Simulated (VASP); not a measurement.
## Geometry relaxation of Ti (part 4 of 4)

Ti (2 atoms in the cell); Kohn-Sham DFT of a periodic cell, PBE, VASP PAW PBE potentials, recommended, no spin polarisation (VASP 6.6.1); cutoff 250 eV, 18×18×10 k-mesh, Gaussian smearing of 0.1 eV. The structure derives from an entry of the Crystallography Open Database.

Geometry of the input (Å; fractional positions):
```
2.9500  0.0000  0.0000
-1.4750  2.5548  0.0000
0.0000  0.0000  4.6800
Ti 0.3333  0.6667  0.2500
Ti 0.6667  0.3333  0.7500
```

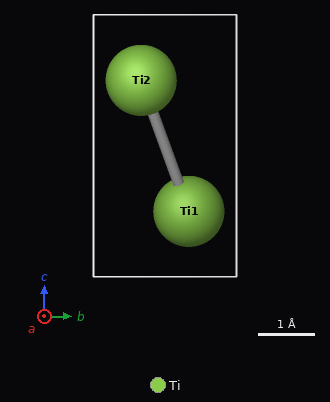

Figure 1. The structure as given in the input (ball-and-stick view of the cell of the calculation, along the a axis; atoms are numbered from 1 in the order of the input).

**Results in brief**

| quantity | value |
| --- | --- |
| outcome | converged |
| space group (tolerance 0.01 Å) | P6₃/mmc (194) |
| electrons treated | 24 |
| free energy | −15.6513 eV |
| Fermi energy | 8.620 eV |
| gap on the k-point mesh | none (metallic) |
| pressure | 0.00 GPa |
| final volume | 33.92 Å³ |
| largest force (length of the vector) at the end | under 0.001 eV/Å |
| final cell | a = 2.911 Å, b = 2.911 Å, c = 4.623 Å, α = 90.00°, β = 90.00°, γ = 120.00° |
| hardware | 1 thread of Intel Xeon (Granite Rapids), 64 GiB of memory available, shared host |
| wall time | 3.8 min |
| peak memory | 0.18 GiB |

Follow-up:

A setting needs another look in the VASP run above. ENCUT = 250 eV lies below the default cutoff (ENMAX) of the Ti_sv potential. An incomplete basis shows most in the stress, where it acts as a false pressure (Pulay stress), and so also in a relaxed cell. The usual choice for stresses is about 1.3 times the largest ENMAX.

The run was repeated with this line in the INCAR, all else as before:

```
ENCUT = 360
```

|  | first run | second run |
| --- | --- | --- |
| relaxed volume per atom (Å³) | 16.96 | 17.21 |
| relaxed length of the first cell vector (Å) | 2.911 | 2.928 |
| relaxed length of the third cell vector (Å) | 4.623 | 4.635 |

With the change the relaxed volume per atom grows by 0.25 Å³ (1.5 %). As far as this setting goes, the second run's values are the better ones. The other settings and the input cell are as before, and weren't tested.

Both runs used VASP 6.6.1, the later one in a build with local bug fixes that don't change this comparison. The second took 289 s on one core of an Intel Xeon 6975P-C, on a shared host.

The calculation was started with:

```sh
cat potpaw_PBE.64/Ti_sv/POTCAR > POTCAR
mpirun -np 1 vasp_std > vasp.out
```
